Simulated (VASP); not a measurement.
# WSe2: quasiparticle gap against volume ratio, fitted and tested on a withheld row

The database entry behind the starting cell differs from later determinations by our own check (a about 0.2 % long), so it need not match the best structure at ambient conditions.

System: WSe2, 2 W and 4 Se in the cell, space group P6_3/mmc. From the study “WSe2: quasiparticle gap under strain”.

Method: GW series: G0W0 on PBE; plane waves and PAW (VASP 6.6.1). A straight line through gap against the logarithm of the volume has a slope of +0.80 eV for G0W0 and +0.65 eV for PBE, which is 19 % shallower; it misses the G0W0 points by up to 4 meV. A parabola through the other points puts the gap at ratio 1.03 at 1.409 eV, against 1.409 eV computed; left out in turn, the inner points are missed by up to 0 meV. Spin-orbit coupling is left out; with W and Se in the cell it can split or shift band edges, by an amount that depends on which atoms form them and isn't tested here. Those values are in doubt.

The table, with one value held back:

```tsv
volume ratio	quasiparticle gap (eV)
0.94	1.3302
0.97	1.3612
1	?
1.03	1.4087
1.06	1.4260
```

Q: Fit the rows given and predict the quasiparticle gap at volume ratio = 1.

**Law.** While the same band edges bound the gap, it moves smoothly with the deformation; a parabola in u = ln(V/1) holds the slope and its change. In symbols, E_g = c0 + c1 u + c2 u², with quasiparticle gap in eV.

**Fit.** Least squares on 4 rows gives c0 = 1.38723, c1 = 0.789648 and c2 = -2.13259.

```tsv
volume ratio	u	computed	fit	computed − fit
0.94	-0.061875	1.3302	1.33021	-0.00001
0.97	-0.030459	1.3612	1.36120	0.00000
1.03	0.029559	1.4087	1.40871	-0.00001
1.06	0.058269	1.4260	1.42600	0.00000
```

The slope at u = 0 is 0.79 eV per unit of ln V, the volume deformation potential of the gap.

**Prediction.** At volume ratio = 1, u = 0, so the law predicts 1.38723 eV. The computed value is 1.3870 eV, 0.00023 below the prediction (under 0.1 % of it). The row lies between fitted rows, so this is an interpolation.

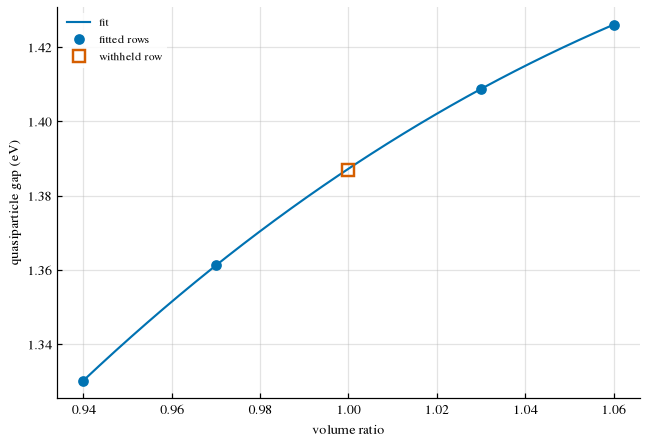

The rows, the fitted law and the withheld row.

Wall times in the study that this comes from, which may hold more runs than are used here (VASP, PBE, WSe2, 6 atoms), all on 8 MPI ranks of Intel Xeon Platinum 8259CL at 2.50GHz (Skylake/Cascade Lake), shared host:

| run | k-mesh | cutoff | bands | screening cutoff | runs | wall time |
| --- | --- | --- | --- | --- | --- | --- |
| relaxation of atoms | 7×7×2 | 400 eV | – | – | 1 | 31 s |
| SCF and bands | 6×6×1 | 340 eV | – | – | 1 | 51 s |
| empty bands | 6×6×1 | 340 eV | – | – | 5 | 18 to 29 s each |
| G0W0 | 6×6×1 | 340 eV | 368 | 120 eV | 5 | 3.9 to 4.5 min each |
| SCF | 6×6×1 | 340 eV | – | – | 4 | 12 to 17 s each |

Each time is that of one step. Some steps read the files of earlier runs, which need not all be listed here.

## A fault in the set-up: too few frequencies

The log of the run of G0W0 on PBE for WSe2 with 368 bands and a gap of 1.426 eV holds a warning that should have been acted on:

```text
 -----------------------------------------------------------------------------
|                                                                             |
|           W    W    AA    RRRRR   N    N  II  N    N   GGGG   !!!           |
|           W    W   A  A   R    R  NN   N  II  NN   N  G    G  !!!           |
|           W    W  A    A  R    R  N N  N  II  N N  N  G       !!!           |
|           W WW W  AAAAAA  RRRRR   N  N N  II  N  N N  G  GGG   !            |
|           WW  WW  A    A  R   R   N   NN  II  N   NN  G    G                |
|           W    W  A    A  R    R  N    N  II  N    N   GGGG   !!!           |
|                                                                             |
|     Automatic setting of frequency mesh for GW failed. Frequency mesh       |
|     properly not suitable for determining QP energies. Consider             |
|     increasing number of kpoints.                                           |
|                                                                             |
 -----------------------------------------------------------------------------
```

NOMEGA = 48 has to cover frequencies up to 415 eV, and near 10 eV its points are 0.98 eV apart. Its first step, 1.12 eV, is too large beside a starting gap of 0.99 eV. The warning suggests more k points, but the grid itself can be refined on the same mesh. A coarse grid also brings a wide broadening, because the default CSHIFT goes as OMEGAMAX/NOMEGA, and that shifts the quasiparticle levels.

The cure is more frequencies, with the end of the grid's dense part (OMEGAMAX) set by hand. CSHIFT is fixed as well, or the broadening would change with every grid. After a fresh ground state and empty bands, the GW step runs with these changes:

```diff
-NOMEGA = 48
+NOMEGA = 384
+MAXMEM = 1400
+OMEGAMAX = 30
+CSHIFT = 0.2
```

MAXMEM only caps each rank's memory. Started by `mpirun -np 8 vasp_std`, it gives these band edges in OUTCAR:

```text
 k-point   1 :       0.0000    0.0000    0.0000
  band No.  KS-energies  QP-energies   sigma(KS)   V_xc(KS)     V^pw_x(r,r')   Z            occupation Imag(sigma)
    ...
     26       5.8697       5.7848     -14.8590     -14.7446     -15.3322       0.7419       2.0000       0.0168
    ...
 k-point   5 :       0.1667    0.1667    0.0000
  band No.  KS-energies  QP-energies   sigma(KS)   V_xc(KS)     V^pw_x(r,r')   Z            occupation Imag(sigma)
    ...
     27       6.8628       7.0387     -13.1383     -13.3728      -9.5893       0.7499       0.0000      -0.0390
```

The series that tests it:

| run | NOMEGA | OMEGAMAX (eV) | CSHIFT (eV) | spacing near 10 eV (eV) | grid warning | gap (eV) | wall time |
| --- | --- | --- | --- | --- | --- | --- | --- |
| first run | 48 | default | default | 0.98 | yes | 1.426 | 4.3 min |
| the same again | 48 | default | default | 0.98 | yes | 1.426 | 1.9 min |
| test | 192 | 30 | 0.4 | 0.31 | no | 1.267 | 2.2 min |
| test | 192 | 30 | 0.2 | 0.31 | no | 1.258 | 2.1 min |
| rerun | 384 | 30 | 0.2 | 0.15 | no | 1.254 | 3 min |

Doubling the grid from 192 to 384 points moves the gap by 4 meV, and the warning is gone. Halving the broadening from 0.4 to 0.2 eV moves it by 9 meV. So the frequency integration is now good to about 0.02 eV. The first run was on 8 MPI ranks of Intel Xeon Platinum 8259CL at 2.50GHz (Skylake/Cascade Lake), shared host. The new runs used another build of VASP 6.6.1, on 8 MPI ranks of AMD EPYC (Zen 5) in a virtual machine, shared host.

Each of these GW runs was repeated in this way:

| run | first gap (eV) | rerun (eV) | change (eV) | NOMEGA | last doubling (eV) | wall time, on various hosts |
| --- | --- | --- | --- | --- | --- | --- |
| G0W0 on PBE, first cell vector 3.290 Å, third cell vector 12.970 Å | 1.387 | 1.228 | -0.159 | 48 → 384 | -0.003 | 4.5 min (8 ranks) → 7.3 min (8 ranks) |
| G0W0 on PBE, first cell vector 3.223 Å, third cell vector 12.705 Å | 1.330 | 1.184 | -0.146 | 48 → 384 | -0.002 | 3.9 min (8 ranks) → 3.2 min (8 ranks) |
| G0W0 on PBE, first cell vector 3.257 Å, third cell vector 12.839 Å | 1.361 | 1.209 | -0.152 | 48 → 384 | -0.002 | 4.3 min (8 ranks) → 5.8 min (8 ranks) |
| G0W0 on PBE, first cell vector 3.323 Å, third cell vector 13.098 Å | 1.409 | 1.243 | -0.166 | 48 → 384 | -0.003 | 4.3 min (8 ranks) → 7.5 min (8 ranks) |
| G0W0 on PBE, first cell vector 3.355 Å, third cell vector 13.224 Å | 1.426 | 1.254 | -0.172 | 48 → 384 | -0.004 | 4.3 min (8 ranks) → 3 min (8 ranks) |

The coarse grids put every gap too high, by 0.15 to 0.17 eV. The reruns' values replace them. Differences between these gaps change by up to 0.026 eV. Anything else that rests on VASP's first quasiparticle levels still carries the first grid's error. Convergence in the bands, the response cutoff and the k mesh is a separate matter, which this test doesn't settle.

[Lines on the potential files, build, host, timing and source positions are cut from VASP's logs without a mark.]

[Logs are printed without paths, hosts, clocks, repeated set-up lines and the standing remarks that a program may print on its own settings, such as how far it seeks lower states.]

[Hosts, paths, dates, database ids (printed as entryN), source tags and the programs' standing remarks are cut or masked in the printed files.]

[Pressures printed for these runs are not shown converged in the cutoff: they can be off by several GPa and have the wrong sign.]

[In band tables of VASP the shares of atoms and orbitals are scaled to a sum of 1 inside the atoms' spheres.]
